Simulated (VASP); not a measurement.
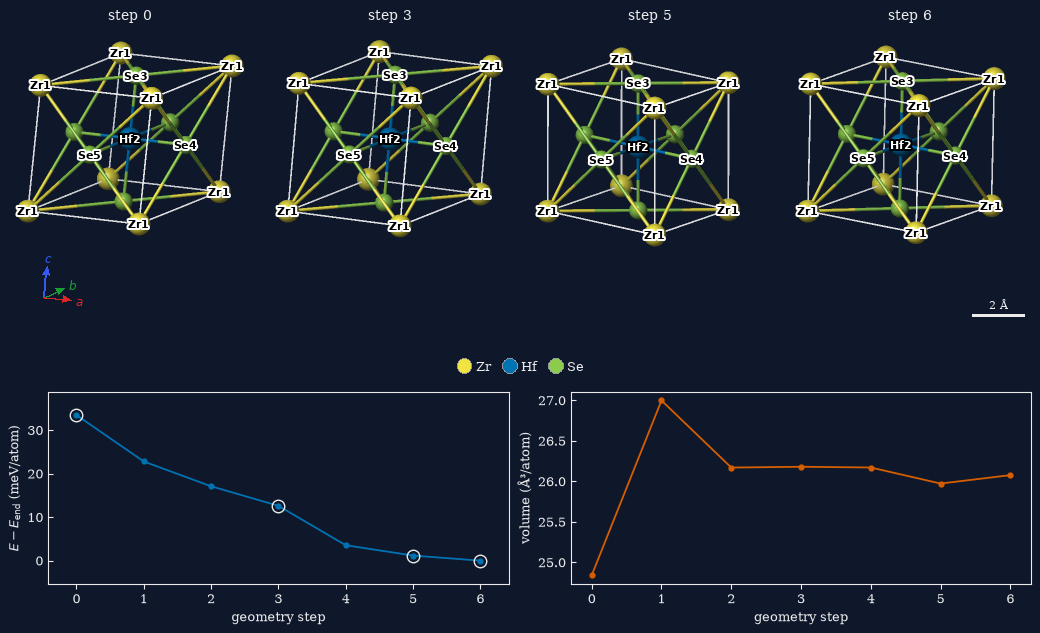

Frames of a relaxation of solid HfZrSe$_{3}$ (a generated structure, set up in R-3m), marked on the history of the run. A ball-and-stick model of the cell of the calculation, seen from a free direction.

The run lets cell and atoms move.

The calculation used Kohn-Sham DFT of a periodic cell, PBE, VASP PAW PBE potentials, recommended (VASP 6.6.1).

Input file:
```
SYSTEM = HfZrSe3
ALGO     = Fast           ! electronic algorithm
EDIFF    = 1E-4           ! SCF threshold, eV
EDIFFG   = -0.08          ! ionic threshold
ENCUT    = 520            ! plane-wave cutoff, eV
GGA      = PE             ! functional
IBRION   = 2              ! ionic algorithm
ISIF     = 3              ! what is computed and relaxed
ISMEAR   = 0              ! smearing method
KPAR     = 2            
LASPH    = .True.         ! aspherical terms in the spheres
LCHARG   = .False.        ! write CHGCAR
LREAL    = .False.        ! projectors in reciprocal space
LWAVE    = .False.        ! write WAVECAR
NELM     = 60             ! most SCF steps
NSW      = 24             ! ionic steps
PREC     = Normal         ! precision mode
SIGMA    = 0.15           ! smearing width, eV
```

Launched with:
```bash
cat potpaw_PBE.64/Zr_sv/POTCAR potpaw_PBE.64/Hf_pv/POTCAR potpaw_PBE.64/Se/POTCAR > POTCAR
mpirun -np 2 vasp_std > vasp.out
```

Question: What happens along the run?

Answer: The energy falls by 33.5 meV per atom in 6 geometry steps. All forces vanish by symmetry, so only the cell relaxes. Pressure: 3.77 GPa at the start and 0.34 GPa at the end. The atoms keep their places relative to the cell (all moves are under 0.005 Å). The volume changes by +5.0 %, with a = b = c 5.021 → 5.071 Å (+1.0 %), α 83.4° → 89.8°, β 83.4° → 89.8°, γ 83.4° → 89.8°. Near-neighbour distances that change, for instance: Zr1–Se3 3.339 → 3.581 Å, Zr1–Se3 (another image) 3.749 → 3.591 Å, Hf2–Se3 2.510 → 2.535 Å. Among the angles between lasting bonds that change: Se3–Hf2–Se4 83.4° → 89.8°, Se3–Hf2–Se4 96.6° → 90.2°. The space group stays R-3m (No. 166). From step 0 to 3: volume +5.4 %, energy −20.9 meV per atom. From step 3 to 5: volume −0.8 %, energy −11.4 meV per atom. From step 5 to 6: volume +0.4 %, energy −1.2 meV per atom.

```json
{"step": "0", "E − E(0), meV/atom": "0.00", "pressure, GPa": "3.77", "volume, Å³/atom": "24.842"}
{"step": "1", "E − E(0), meV/atom": "-10.68", "pressure, GPa": "-2.45", "volume, Å³/atom": "26.999"}
{"step": "2", "E − E(0), meV/atom": "-16.38", "pressure, GPa": "-0.30", "volume, Å³/atom": "26.171"}
{"step": "3", "E − E(0), meV/atom": "-20.88", "pressure, GPa": "-0.30", "volume, Å³/atom": "26.181"}
{"step": "4", "E − E(0), meV/atom": "-29.94", "pressure, GPa": "-0.06", "volume, Å³/atom": "26.172"}
{"step": "5", "E − E(0), meV/atom": "-32.32", "pressure, GPa": "0.61", "volume, Å³/atom": "25.974"}
{"step": "6", "E − E(0), meV/atom": "-33.49", "pressure, GPa": "0.34", "volume, Å³/atom": "26.078"}
```

Timing: the PBE cell relaxation behind this (5 atoms in its input) took 54 s (wall time) on 2 MPI ranks of Intel Xeon Platinum 8488C (Sapphire Rapids). The host was shared with other jobs, which can slow a run.

Checking the settings:

The output of the VASP run above holds a warning:

```
Your highest band is occupied at some k-points! Unless you are
performing a calculation for an insulator or semiconductor, without
unoccupied bands, you have included TOO FEW BANDS!! Please increase
the parameter NBANDS in file INCAR to ensure that the highest band
is unoccupied at all k-points. It is always recommended to include
a few unoccupied bands to accelerate the convergence of
molecular-dynamics runs (even for insulators or semiconductors),
since the presence of unoccupied bands improves wavefunction
prediction and helps to suppress 'band-crossings'.
```

With 24 bands the highest one wasn't always empty. A run without an empty band can't tell whether further states should be occupied, and if they should, its results are off.

So the calculation was run again with this line in the INCAR, all else as before:

```
NBANDS = 34
```

The warning no longer appears.

|  | first run | second run |
| --- | --- | --- |
| energy per atom, σ → 0 (eV) | -6.0742 | -6.0808 |
| relaxed volume per atom (Å³) | 26.08 | 26.07 |
| relaxed length of the first cell vector (Å) | 5.071 | 5.071 |

With the change the energy per atom falls by 0.0066 eV. As far as this setting goes, the second run's values are the better ones. The other settings and the input cell are as before, and weren't tested.

Both runs used VASP 6.6.1, the later one in a build with local bug fixes that don't change this comparison. The second took 60 s on one core of an Intel Xeon 6975P-C, on a shared host.
